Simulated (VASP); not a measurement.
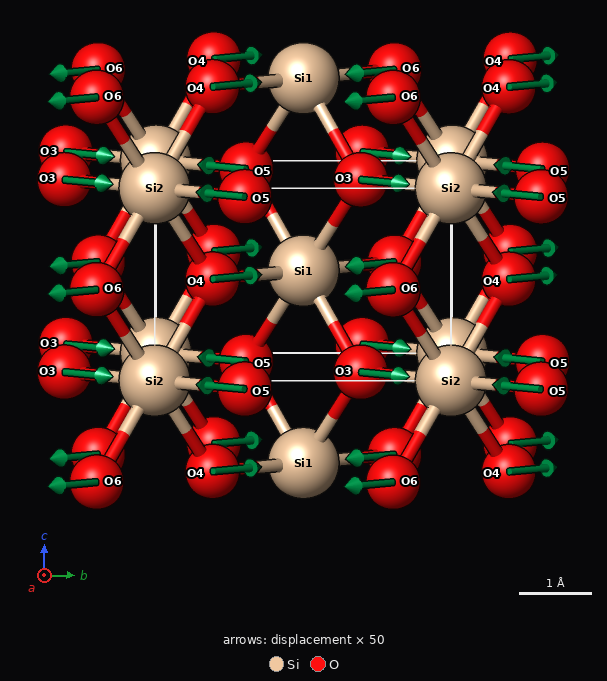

A relaxation of crystalline SiO2 (set up in P4_2/mnm). The starting structure is drawn; green arrows show the displacements (the part carried along by the change of the cell is left out), 50 times their true length.

A ball-and-stick model of the cell of the calculation, seen from a free direction.

The run lets cell and atoms move.

Method: Kohn-Sham DFT of a periodic cell, LDA, VASP PAW LDA potentials, recommended in VASP.

The input:
```
PREC = Accurate
ENCUT = 300
EDIFF = 1E-6
ISMEAR = 0
SIGMA = 0.02
LREAL = F
LASPH = T
NELM = 60
ALGO = Fast
ISIF = 3
LWAVE = F
LCHARG = F
IBRION = 2
NSW = 60
EDIFFG = -0.005
KPAR = 2
```

Run as
```bash
cat potpaw_LDA.64/Si/POTCAR potpaw_LDA.64/O/POTCAR > POTCAR
mpirun -np 2 vasp_std > vasp.out
```

> Atoms of which element are displaced furthest, and by how much?

Oxygen: up to 0.020 Å, against 0.000 Å for silicon.

> Describe the change and its energy.

The energy falls by 1.161 eV per cell of the calculation in 12 geometry steps. Largest force component: 0.12 eV/Å at the start, under 0.0001 eV/Å at the end. The pressure goes from −65.72 to 0.00 GPa. The largest moves relative to the cell, 0.020 Å, are those of O3, O4, O5 and O6. O3 goes along [1 1 0]. Si stays in place. Cell: a = b 4.147 → 3.986 Å (−3.9 %), c 2.704 → 2.598 Å (−3.9 %). Volume −11.3 %. Some distances before and after: Si1–O4 1.793 → 1.704 Å, Si1–O3 1.768 → 1.712 Å. The space group stays P4_2/mnm (No. 136). At step 1 the optimiser overshot: the energy rose above the start, and later steps came back. The volume changes by over a tenth within one run on a fixed set of plane waves, so the end point should be relaxed again from the new cell.

Time and hardware: the LDA cell relaxation behind this (6 atoms in its input) took 11 s (wall time) on 2 MPI ranks of AMD EPYC 7R13 (Zen 3). The host was shared with other jobs.

A closer look at the VASP input:

There is a fault in the input of the VASP run above. ENCUT = 300 eV lies below the default cutoff (ENMAX) of the O potential. An incomplete basis shows most in the stress, where it acts as a false pressure (Pulay stress), and so also in a relaxed cell. The usual choice for stresses is about 1.3 times the largest ENMAX.

So the calculation was run again with this line in the INCAR, all else as before:

```
ENCUT = 520
```

|  | first run | second run |
| --- | --- | --- |
| relaxed volume per atom (Å³) | 6.88 | 7.68 |
| relaxed length of the first cell vector (Å) | 3.986 | 4.156 |
| relaxed length of the third cell vector (Å) | 2.598 | 2.667 |
| gap on the k mesh (eV) | 6.60 | 5.75 |

With the change the relaxed volume per atom grows by 0.80 Å³ (12 %) and the gap falls by 0.85 eV. As far as this setting goes, the second run's values are the better ones. The other settings and the input cell are as before, and weren't tested. The table's cell vectors are those of the input file, which needn't be the axes named or drawn above.

Both runs used VASP 6.6.1, the later one in a build with local bug fixes that don't change this comparison. The second took 13 s on one core of an Intel Xeon 6975P-C, on a shared host.
